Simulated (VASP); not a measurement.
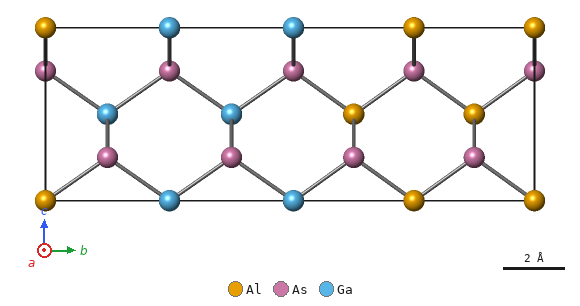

Starting structure of an interface cell of composition AlGaAs₂. A ball-and-stick model of the cell of the calculation, reduced to other axes, seen along the a axis. Lengths and directions refer to the drawn axes.

The run lets the atoms and part of the cell move.

Theory: Kohn-Sham DFT of a periodic cell, LDA, VASP PAW LDA potentials, recommended (VASP 6.6.1).

Input
```
ALGO = Fast
EDIFF = 1E-6
EDIFFG = -0.02
ENCUT = 220
IBRION = 2
ISIF = 3
ISMEAR = 0
KPAR = 2
LASPH = True
LATTICE_CONSTRAINTS = .FALSE. .FALSE. .TRUE.
LCHARG = False
LREAL = False
LWAVE = False
NELM = 80
NSW = 40
PREC = Accurate
SIGMA = 0.05
```

Run as
```bash
cat potpaw_LDA.64/Al/POTCAR potpaw_LDA.64/As/POTCAR potpaw_LDA.64/Ga_d/POTCAR > POTCAR
mpirun -np 8 vasp_std > vasp.out
```

The structure:
```xyz
16
Lattice="4.0397 0.0000 0.0000 0.0000 5.7130 0.0000 0.0000 0.0000 16.1597" Properties=species:S:1:pos:R:3 pbc="T T T"
Al    0.0000    0.0000    0.0000
Al    2.0198    2.8565    1.9910
Al    0.0000    0.0000    3.9821
Al    2.0198    2.8565    5.9731
As    0.0000    1.4282    1.9910
As    2.0198    4.2847    0.0000
As    0.0000    1.4282    5.9731
As    2.0198    4.2847    3.9821
As    0.0000    1.4282   10.0130
As    2.0198    4.2847    7.9641
As    0.0000    1.4282   14.1108
As    2.0198    4.2847   12.0619
Ga    0.0000    0.0000    7.9641
Ga    2.0198    2.8565   10.0130
Ga    0.0000    0.0000   12.0619
Ga    2.0198    2.8565   14.1108
```

> Where does the relaxation end?

A Ga atom moves most relative to the cell: 0.070 Å along [0 −1 −1]. Largest moves by element: Ga 0.070 Å, As 0.068 Å, Al 0.067 Å. The volume changes by −4.7 %, with a unchanged at 4.040 Å, b 16.160 → 15.398 Å (−4.7 %), c unchanged at 5.713 Å. Some distances before and after: As–Ga 2.498 → 2.413 Å, Al–As 2.498 → 2.423 Å, As–Ga 2.450 → 2.421 Å, Al–As 2.450 → 2.423 Å. Among the angles between lasting bonds that change: Ga–As–Ga 110.2° → 105.1°, Al–As–Ga 110.2° → 105.2°, As–Ga–As 110.2° → 105.3°. After 12 geometry steps the energy has fallen by 0.558 eV per cell of the calculation. Largest force component: 0.33 eV/Å at the start, 0.016 eV/Å at the end. The pressure goes from −9.37 to −4.77 GPa.

History of the run:

```
step  E − E(0), meV/atom  largest force component, eV/Å  pressure, GPa  volume, Å³/atom
   0                0.00                         0.3319          -9.37           23.309
   1              -20.65                         0.6746          -2.54           21.809
   2              -29.44                         0.4433          -5.09           22.326
   3              -33.29                         0.1514          -4.90           22.250
   4              -33.57                         0.1153          -4.82           22.224
   5              -33.93                         0.0895          -4.70           22.197
   6              -34.20                         0.1251          -4.55           22.162
   7              -33.99                         0.2085          -4.23           22.091
   8              -34.24                         0.1482          -4.47           22.142
   9              -34.47                         0.1224          -4.57           22.165
  10              -34.73                         0.0994          -4.85           22.224
  11              -34.84                         0.0401          -4.81           22.214
  12              -34.86                         0.0161          -4.77           22.210
```

After the run, drawn alike:

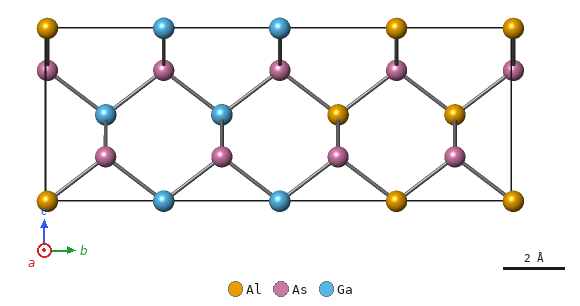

Timing: the LDA cell relaxation behind this (16 atoms in its input) needed 34 s of wall time on 8 MPI ranks of Intel Xeon Platinum 8559C (Emerald Rapids). The host was shared with other jobs.

Refining the calculation:

A setting needs another look in the VASP run above. ENCUT = 220 eV lies below the default cutoff (ENMAX) of the Ga_d potential. An incomplete basis shows most in the stress, where it acts as a false pressure (Pulay stress), and so also in a relaxed cell. The usual choice for stresses is about 1.3 times the largest ENMAX.

So the calculation was run again with this line in the INCAR, all else as before:

```
ENCUT = 380
```

|  | first run | second run |
| --- | --- | --- |
| relaxed volume per atom (Å³) | 22.21 | 22.81 |
| relaxed length of the third cell vector (Å) | 15.398 | 15.815 |

With the change the relaxed volume per atom grows by 0.60 Å³ (2.7 %). As far as this setting goes, the second run's values are the better ones. The other settings and the input cell are as before, and weren't tested. The table's cell vectors are those of the input file, which needn't be the axes named or drawn above. Both runs hold part of the cell fixed (LATTICE_CONSTRAINTS).

Both runs used VASP 6.6.1, the later one in a build with local bug fixes that don't change this comparison. The second took 6.0 min on one core of an Intel Xeon 6975P-C, on a shared host.
